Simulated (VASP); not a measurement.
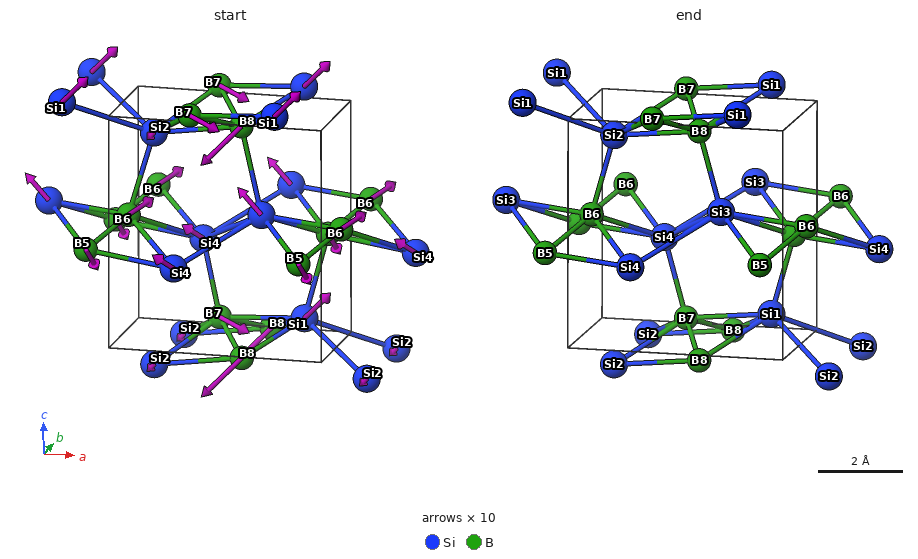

The structure of crystalline SiB (a generated structure, set up in P1) before (left) and after (right) a relaxation, at one scale. The purple arrows give the displacements (the part carried along by the change of the cell is left out), magnified 10 times.

Style: ball-and-stick. Shown: the cell of the calculation, slightly off an axis.

The run lets cell and atoms move.

Method: VASP 6.6.1, Kohn-Sham DFT of a periodic cell, PBE, VASP PAW PBE potentials, recommended.

The input:
```
PREC     = Normal         # precision mode
ENCUT    = 520            # plane-wave cutoff, eV
EDIFF    = 1E-5           # SCF threshold, eV
ISMEAR   = 0              # smearing method
SIGMA    = 0.15           # smearing width, eV
LREAL    = Auto         
LASPH    = T              # aspherical terms in the spheres
NELM     = 80             # most SCF steps
ALGO     = Fast           # electronic algorithm
ISIF     = 3              # what is computed and relaxed
LWAVE    = F              # write WAVECAR
LCHARG   = F              # write CHGCAR
GGA      = PE             # functional
IBRION   = 2              # ionic algorithm
NSW      = 110            # ionic steps
EDIFFG   = -0.03          # ionic threshold
ISYM     = 0
```

Run as
```bash
cat potpaw_PBE.64/Si/POTCAR potpaw_PBE.64/B/POTCAR > POTCAR
mpirun -np 1 vasp_std > vasp.out
```

What changed between the two?

Answer. The energy falls by 0.627 eV per cell of the calculation in 15 geometry steps. The largest force component goes from 1.5 to 0.026 eV/Å. The pressure goes from 0.19 to 0.01 GPa. The atom that moves furthest relative to the cell is B8 (0.14 Å along [−2 −1 −2]). By element the largest moves are B 0.14 Å, Si 0.12 Å. The volume changes by −1.2 %, with a 5.257 → 5.270 Å (+0.2 %), b 2.982 → 2.978 Å (−0.1 %), c 5.754 → 5.690 Å (−1.1 %), α 90.3° → 90.1°, β 90.3° → 90.1°, γ 90.1° → 85.9°. Among the contacts that change: Si1–B8 2.025 → 2.245 Å, Si3–B5 2.075 → 2.263 Å, Si3–B8 2.233 → 2.056 Å, Si1–B5 2.225 → 2.054 Å. Bond angles that change, for instance: Si1–B8–B7 142.0° → 132.2°, Si1–B7–B8 60.4° → 70.1°, Si1–B8–Si1 95.0° → 85.7°. The space group stays P1 (No. 1).

Timing: the PBE cell relaxation behind this (8 atoms in its input) took 3.4 min (wall time) on one MPI rank of Intel Xeon Platinum 8488C (Sapphire Rapids). The host was shared, so the time is rough.

A second look at the settings:

The output of the VASP run above holds a warning:

```
You have a (more or less) 'small supercell' and for smaller cells
it is recommended to use the reciprocal-space projection scheme!
The real-space optimization is not efficient for small cells and it
is also less accurate ...
Therefore, set LREAL=.FALSE. in the INCAR file.
```

LREAL = Auto evaluates the projectors on a real-space grid. That approximation is meant to save time in large cells, and LREAL = .FALSE. avoids its error.

So the calculation was run again with this line in the INCAR, all else as before:

```
LREAL = .FALSE.
```

The warning no longer appears.

|  | first run | second run |
| --- | --- | --- |
| relaxed length of the first cell vector (Å) | 5.270 | 5.274 |
| relaxed length of the second cell vector (Å) | 2.978 | 2.977 |
| relaxed length of the third cell vector (Å) | 5.690 | 5.685 |

Here the values hardly move, which could only be known by checking.

Both runs used VASP 6.6.1, the later one in a build with local bug fixes. The second took 171 s on one core of an Intel Xeon 6975P-C, on a shared host.
